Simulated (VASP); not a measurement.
## Run report: InGaN₂, potential calculation (part 2 of 2)

Continued. System: InGaN₂ (interface cell, 16 atoms in the cell). Method: Kohn-Sham DFT of a periodic cell, LDA, VASP PAW LDA potentials, recommended, no spin polarisation (VASP 6.6.1); cutoff 220 eV, 3×2×1 k-mesh, Gaussian smearing of 0.05 eV. 

Geometry of the input (Å; fractional positions):
```
3.3705  0.0000  0.0000
0.0000  5.4602  0.0000
0.0000  0.0000  10.1625
Ga 0.0000  0.0073  0.1444
Ga 0.5000  0.0034  0.3686
Ga 0.5000  0.5034  0.0742
Ga 0.0000  0.5073  0.2983
N  0.0000  0.6517  0.1281
N  0.5000  0.6501  0.3532
N  0.5000  0.1501  0.0896
N  0.0000  0.1517  0.3146
N  0.0000  0.6065  0.6269
N  0.5000  0.6085  0.9013
N  0.5000  0.1085  0.5414
N  0.0000  0.1065  0.8158
In 0.0000  0.9790  0.6268
In 0.5000  0.9816  0.9037
In 0.5000  0.4816  0.5390
In 0.0000  0.4790  0.8160
```

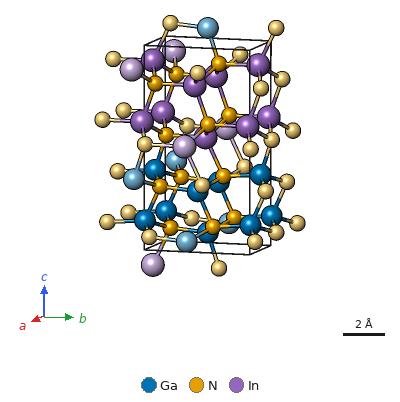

Figure 1. The input geometry (ball-and-stick view of the cell of the calculation, seen slightly off an axis; neighbours outside the cell are drawn fainter). An atom can appear more than once, as a periodic image.

### Parts of OUTCAR, continued
```
 k-point     1 :       0.0000    0.0000    0.0000
  band No.  band energies     occupation
      1      -9.2518      2.00000
      2      -8.6600      2.00000
      3      -8.5005      2.00000
      4      -8.4031      2.00000
      5      -8.3768      2.00000
      6      -8.3636      2.00000
      7      -8.2577      2.00000
      8      -8.1495      2.00000
      9      -6.7128      2.00000
     10      -6.7091      2.00000
     11      -6.6867      2.00000
     12      -6.6262      2.00000
     13      -6.5756      2.00000
     14      -6.5434      2.00000
     15      -6.5245      2.00000
     16      -6.4487      2.00000
     17      -6.4304      2.00000
     18      -6.4295      2.00000
     19      -6.3460      2.00000
     20      -6.3190      2.00000
     21      -6.3122      2.00000
     22      -6.2844      2.00000
     23      -6.2439      2.00000
     24      -6.2214      2.00000
     25      -6.2109      2.00000
     26      -6.0497      2.00000
     27      -5.9025      2.00000
     28      -5.8947      2.00000
     29      -5.8649      2.00000
     30      -5.8600      2.00000
     31      -5.7041      2.00000
     32      -5.6760      2.00000
     33      -5.6238      2.00000
     34      -5.6211      2.00000
     35      -5.6153      2.00000
     36      -5.4981      2.00000
     37      -5.4958      2.00000
     38      -5.4082      2.00000
     39      -5.4070      2.00000
     40      -5.3047      2.00000
     41      -5.2466      2.00000
     42      -5.1407      2.00000
     43      -5.1084      2.00000
     44      -4.9566      2.00000
     45      -4.0906      2.00000
     46      -3.9365      2.00000
     47      -3.3262      2.00000
     48      -3.1677      2.00000
     49      -0.5109      2.00000
     50       0.8788      2.00000
     51       1.2158      2.00000
     52       1.3266      2.00000
     53       2.7882      2.00000
     54       3.3679      2.00000
     55       3.7219      2.00000
     56       4.1227      2.00000
     57       4.1464      2.00000
     58       4.8801      2.00000
     59       5.1003      2.00000
     60       5.1695      2.00000
     61       5.3111      2.00000
     62       5.6842      2.00000
     63       5.7740      2.00000
     64       6.4549      2.00000
     65       6.5862      2.00000
     66       6.6419      2.00000
     67       6.8821      2.00000
     68       7.1553      2.00000
     69       7.1580      2.00000
     70       7.7208      2.00000
     71       7.8988      2.00000
     72       8.0698      1.46272
     73       8.1135      0.53728
     74      10.4417      0.00000
     75      10.6887      0.00000
     76      11.3162      0.00000
     77      11.3441      0.00000
     78      11.7209      0.00000
     79      12.4382      0.00000
     80      13.0884      0.00000
     81      13.3089      0.00000
     82      14.0719      0.00000
     83      14.3268      0.00000
     84      15.3673      0.00000

 k-point     2 :       0.3333    0.0000    0.0000
  band No.  band energies     occupation
      1      -8.6879      2.00000
      2      -8.4967      2.00000
      3      -8.3781      2.00000
      4      -8.3476      2.00000
      5      -8.3184      2.00000
      6      -8.2410      2.00000
      7      -8.1777      2.00000
      8      -8.1467      2.00000
      9      -6.6836      2.00000
     10      -6.6300      2.00000
     11      -6.6033      2.00000
     12      -6.5389      2.00000
     13      -6.5304      2.00000
     14      -6.4925      2.00000
     15      -6.4446      2.00000
     16      -6.4311      2.00000
     17      -6.3962      2.00000
     18      -6.3938      2.00000
     19      -6.3216      2.00000
     20      -6.3066      2.00000
     21      -6.2941      2.00000
     22      -6.2819      2.00000
     23      -6.2553      2.00000
     24      -6.2496      2.00000
     25      -6.1733      2.00000
     26      -5.9095      2.00000
     27      -5.8436      2.00000
     28      -5.7416      2.00000
     29      -5.7161      2.00000
     30      -5.6934      2.00000
     31      -5.5899      2.00000
     32      -5.5556      2.00000
     33      -5.5082      2.00000
     34      -5.4996      2.00000
     35      -5.4295      2.00000
     36      -5.4269      2.00000
     37      -5.4042      2.00000
     38      -5.3486      2.00000
     39      -5.3438      2.00000
     40      -5.2775      2.00000
     41      -5.1260      2.00000
     42      -5.0645      2.00000
     43      -4.8125      2.00000
     44      -4.6089      2.00000
     45      -4.2957      2.00000
     46      -3.4921      2.00000
     47      -3.1360      2.00000
     48      -3.0155      2.00000
     49       0.4310      2.00000
     50       1.0750      2.00000
     51       1.4693      2.00000
     52       1.7730      2.00000
     53       2.0315      2.00000
     54       2.2826      2.00000
     55       2.3317      2.00000
     56       2.4745      2.00000
     57       2.9021      2.00000
     58       3.0056      2.00000
     59       3.6577      2.00000
     60       4.0869      2.00000
     61       4.2494      2.00000
     62       4.5269      2.00000
     63       4.8960      2.00000
     64       5.0919      2.00000
     65       5.3096      2.00000
     66       5.3696      2.00000
     67       5.9758      2.00000
     68       5.9870      2.00000
     69       6.6683      2.00000
     70       6.9256      2.00000
     71       7.0864      2.00000
     72       7.1580      2.00000
     73      11.2276      0.00000
     74      11.8083      0.00000
     75      12.2479      0.00000
     76      12.4274      0.00000
     77      13.4487      0.00000
     78      13.5038      0.00000
     79      13.8422      0.00000
     80      14.1429      0.00000
     81      14.2979      0.00000
     82      14.5308      0.00000
     83      14.8748      0.00000
     84      15.1124      0.00000

 k-point     3 :       0.0000    0.5000    0.0000
  band No.  band energies     occupation
      1      -8.7867      2.00000
      2      -8.7867      2.00000
      3      -8.4105      2.00000
      4      -8.4105      2.00000
      5      -8.3282      2.00000
      6      -8.3282      2.00000
      7      -8.2109      2.00000
      8      -8.2109      2.00000
      9      -6.6831      2.00000
     10      -6.6830      2.00000
     11      -6.6248      2.00000
     12      -6.6248      2.00000
     13      -6.5179      2.00000
     14      -6.5179      2.00000
     15      -6.5051      2.00000
     16      -6.5050      2.00000
     17      -6.4238      2.00000
     18      -6.4237      2.00000
     19      -6.3084      2.00000
     20      -6.3084      2.00000
     21      -6.2814      2.00000
     22      -6.2813      2.00000
     23      -6.2154      2.00000
     24      -6.2154      2.00000
     25      -6.1759      2.00000
     26      -6.1759      2.00000
     27      -5.8574      2.00000
     28      -5.8574      2.00000
     29      -5.8518      2.00000
     30      -5.8518      2.00000
     31      -5.7898      2.00000
     32      -5.7898      2.00000
     33      -5.6002      2.00000
     34      -5.6002      2.00000
     35      -5.5644      2.00000
     36      -5.5644      2.00000
     37      -5.4104      2.00000
     38      -5.4104      2.00000
     39      -5.3279      2.00000
     40      -5.3279      2.00000
     41      -5.1779      2.00000
     42      -5.1779      2.00000
     43      -5.0291      2.00000
     44      -5.0291      2.00000
     45      -4.8684      2.00000
     46      -4.8684      2.00000
     47      -3.6496      2.00000
     48      -3.6496      2.00000
     49       1.5299      2.00000
     50       1.5299      2.00000
     51       2.5185      2.00000
     52       2.5185      2.00000
     53       3.1080      2.00000
     54       3.1080      2.00000
     55       3.7888      2.00000
     56       3.7888      2.00000
     57       4.5781      2.00000
     58       4.5781      2.00000
     59       5.1733      2.00000
     60       5.1733      2.00000
     61       5.6763      2.00000
     62       5.6763      2.00000
     63       5.7906      2.00000
     64       5.7906      2.00000
     65       5.9264      2.00000
     66       5.9264      2.00000
     67       6.2555      2.00000
     68       6.2556      2.00000
     69       7.2536      2.00000
     70       7.2537      2.00000
     71       7.7558      2.00000
     72       7.7558      2.00000
     73      10.8083      0.00000
     74      10.8083      0.00000
     75      11.0935      0.00000
     76      11.0935      0.00000
     77      12.0666      0.00000
     78      12.0666      0.00000
     79      12.2134      0.00000
     80      12.2134      0.00000
     81      14.2325      0.00000
     82      14.2326      0.00000
     83      14.7985      0.00000
     84      14.7985      0.00000

 k-point     4 :       0.3333    0.5000    0.0000
  band No.  band energies     occupation
      1      -8.4743      2.00000
      2      -8.4743      2.00000
      3      -8.3035      2.00000
      4      -8.3035      2.00000
      5      -8.2857      2.00000
      6      -8.2857      2.00000
      7      -8.1649      2.00000
      8      -8.1649      2.00000
      9      -6.6416      2.00000
     10      -6.6416      2.00000
     11      -6.5873      2.00000
     12      -6.5872      2.00000
     13      -6.5107      2.00000
     14      -6.5107      2.00000
     15      -6.4647      2.00000
     16      -6.4647      2.00000
     17      -6.3584      2.00000
     18      -6.3584      2.00000
     19      -6.3144      2.00000
     20      -6.3143      2.00000
     21      -6.2831      2.00000
     22      -6.2831      2.00000
     23      -6.2480      2.00000
     24      -6.2480      2.00000
     25      -6.0113      2.00000
     26      -6.0113      2.00000
     27      -5.8014      2.00000
     28      -5.8014      2.00000
     29      -5.7110      2.00000
     30      -5.7110      2.00000
     31      -5.6138      2.00000
     32      -5.6138      2.00000
     33      -5.5228      2.00000
     34      -5.5228      2.00000
     35      -5.4659      2.00000
     36      -5.4659      2.00000
     37      -5.3371      2.00000
     38      -5.3371      2.00000
     39      -5.2979      2.00000
     40      -5.2979      2.00000
     41      -5.1885      2.00000
     42      -5.1885      2.00000
     43      -4.7251      2.00000
     44      -4.7251      2.00000
     45      -4.1915      2.00000
     46      -4.1915      2.00000
     47      -3.4126      2.00000
     48      -3.4126      2.00000
     49       0.9362      2.00000
     50       0.9362      2.00000
     51       1.1785      2.00000
     52       1.1785      2.00000
     53       1.8828      2.00000
     54       1.8828      2.00000
     55       2.7590      2.00000
     56       2.7590      2.00000
     57       3.3898      2.00000
     58       3.3898      2.00000
     59       4.7040      2.00000
     60       4.7040      2.00000
     61       4.9628      2.00000
     62       4.9628      2.00000
     63       5.6228      2.00000
     64       5.6228      2.00000
     65       5.8191      2.00000
     66       5.8191      2.00000
     67       6.0148      2.00000
     68       6.0148      2.00000
     69       6.3081      2.00000
     70       6.3081      2.00000
     71       6.4817      2.00000
     72       6.4817      2.00000
     73      11.5269      0.00000
     74      11.5269      0.00000
     75      11.6983      0.00000
     76      11.6983      0.00000
     77      12.4662      0.00000
     78      12.4662      0.00000
     79      13.3214      0.00000
     80      13.3214      0.00000
     81      14.1700      0.00000
     82      14.1700      0.00000
     83      15.3614      0.00000
     84      15.3614      0.00000
 [bands above 84 left out]

------------------------ aborting loop because EDIFF is reached ----------------------------------------

  FORCE on cell =-STRESS in cart. coord.  units (eV):
  Direction    XX          YY          ZZ          XY          YZ          ZX
  --------------------------------------------------------------------------------------
  -------------------------------------------------------------------------------------
  Total      -60.4925918    -75.1978024    -46.1611982      0.0000000      0.0000000      0.0000000
  in kB     -518.2201258   -644.1948259   -395.4477934      0.0000000      0.0000000      0.0000000
  external PRESSURE =    -519.2875817 kB  Pullay stress =       0.0000000 kB

 VOLUME and BASIS-vectors are now :
 -----------------------------------------------------------------------------
  energy-cutoff  :      220.00
  volume of cell :      187.02
      direct lattice vectors                 reciprocal lattice vectors
     3.370472948  0.000000000  0.000000000     0.296694267  0.000000000  0.000000000
     0.000000000  5.460166176  0.000000000     0.000000000  0.183144609  0.000000000
     0.000000000  0.000000000 10.162528889     0.000000000  0.000000000  0.098400704

 POSITION                                       TOTAL-FORCE (eV/Angst)
 -----------------------------------------------------------------------------------
      0.00000      0.03990      1.46731         0.000000      0.030462      0.063808
      1.68524      0.01861      3.74549         0.000000      0.013557     -0.041022
      1.68524      2.74869      0.75360         0.000000      0.013557      0.041022
      0.00000      2.76998      3.03178         0.000000      0.030462     -0.063808
      0.00000      3.55819      1.30162         0.000000      0.008094     -0.062178
      1.68524      3.54958      3.58893         0.000000      0.074234      0.322133
      1.68524      0.81950      0.91017         0.000000      0.074234     -0.322133
      0.00000      0.82811      3.19747         0.000000      0.008094      0.062178
      0.00000      3.31154      6.37097         0.000000     -0.073143      0.092659
      1.68524      3.32233      9.15961         0.000000     -0.168919     -0.159125
      1.68524      0.59224      5.50201         0.000000     -0.168919      0.159125
      0.00000      0.58146      8.29065         0.000000     -0.073143     -0.092659
      0.00000      5.34556      6.36949         0.000000      0.025457      0.135385
      1.68524      5.35952      9.18424         0.000000      0.090258      0.189170
      1.68524      2.62944      5.47738         0.000000      0.090258     -0.189170
      0.00000      2.61548      8.29213         0.000000      0.025457     -0.135385
 -----------------------------------------------------------------------------------
    total drift:                                0.000000     -0.003987      0.000253

  FREE ENERGIE OF THE ION-ELECTRON SYSTEM (eV)
  ---------------------------------------------------
  free  energy   TOTEN  =       -99.1256424234 eV

  energy  without entropy=      -99.1178687538  energy(sigma->0) =      -99.12175559
```

### CONTCAR
```
InGaN2
   1.00000000000000
     3.3704729479000002    0.0000000000000000    0.0000000000000000
     0.0000000000000000    5.4601661756000004    0.0000000000000000
     0.0000000000000000    0.0000000000000000   10.1625288888000007
  Ga              N               In
     4     8     4
Direct
     0.0000000000000000    0.0073066854812396    0.1443841889055264
     0.5000000000000000    0.0034075591626035    0.3685588056945406
     0.5000000000000000    0.5034075591626035    0.0741549994054580
     0.0000000000000000    0.5073066854812396    0.2983296161944722
     0.0000000000000000    0.6516634929864651    0.1280806289173668
     0.5000000000000000    0.6500871929601999    0.3531527828785528
     0.5000000000000000    0.1500871929601999    0.0895610222214458
     0.0000000000000000    0.1516634929864651    0.3146331761826318
     0.0000000000000000    0.6064910346616941    0.6269077186647323
     0.5000000000000000    0.6084662660565314    0.9013118523338974
     0.5000000000000000    0.1084662660565314    0.5414019527661011
     0.0000000000000000    0.1064910346616941    0.8158060864352663
     0.0000000000000000    0.9790104771527055    0.6267624583310862
     0.5000000000000000    0.9815672915385605    0.9037354405225599
     0.5000000000000000    0.4815672915385605    0.5389783645774386
     0.0000000000000000    0.4790104771527055    0.8159513467689123

  0.00000000E+00  0.00000000E+00  0.00000000E+00
  0.00000000E+00  0.00000000E+00  0.00000000E+00
  0.00000000E+00  0.00000000E+00  0.00000000E+00
  0.00000000E+00  0.00000000E+00  0.00000000E+00
  0.00000000E+00  0.00000000E+00  0.00000000E+00
  0.00000000E+00  0.00000000E+00  0.00000000E+00
  0.00000000E+00  0.00000000E+00  0.00000000E+00
  0.00000000E+00  0.00000000E+00  0.00000000E+00
  0.00000000E+00  0.00000000E+00  0.00000000E+00
  0.00000000E+00  0.00000000E+00  0.00000000E+00
  0.00000000E+00  0.00000000E+00  0.00000000E+00
  0.00000000E+00  0.00000000E+00  0.00000000E+00
  0.00000000E+00  0.00000000E+00  0.00000000E+00
  0.00000000E+00  0.00000000E+00  0.00000000E+00
  0.00000000E+00  0.00000000E+00  0.00000000E+00
  0.00000000E+00  0.00000000E+00  0.00000000E+00
```

### Key numbers

```tsv
quantity	value
outcome	converged
electrons treated	144
free energy	−99.1256 eV
gap on the k-point mesh	0.04 eV
largest force (length of the vector)	0.331 eV/Å
hardware	8 threads of AMD EPYC (Zen 3), 1656 GiB of memory available, shared host
wall time	8.8 s (CPU time 60 s)
peak memory	0.1 GiB
```

### Notes

The k-point mesh may be coarse for a cell of this size, so the results may not be converged.

Follow-up:

A setting needs another look in the VASP run above. ENCUT = 220 eV lies below the default cutoff (ENMAX) of the N potential. An incomplete basis shows most in the stress, where it acts as a false pressure (Pulay stress), and so also in a relaxed cell. The usual choice for stresses is about 1.3 times the largest ENMAX.

So the calculation was run again with this line in the INCAR, all else as before:

```
ENCUT = 520
```

|  | first run | second run |
| --- | --- | --- |
| pressure (GPa) | -51.93 | 20.76 |
| largest force on an atom (eV/Å) | 0.331 | 0.253 |

With the change the pressure rises by 72.69 GPa and the largest force falls by 0.078 eV/Å. As far as this setting goes, the second run's values are the better ones. The other settings and the input cell are as before, and weren't tested.

Both runs used VASP 6.6.1, the later one in a build with local bug fixes that don't change this comparison. The second took 85 s on one core of an Intel Xeon 6975P-C, on a shared host.

The run was launched with:

```sh
cat potpaw_LDA.64/Ga_d/POTCAR potpaw_LDA.64/N/POTCAR potpaw_LDA.64/In_d/POTCAR > POTCAR
mpirun -np 8 vasp_std > vasp.out
```
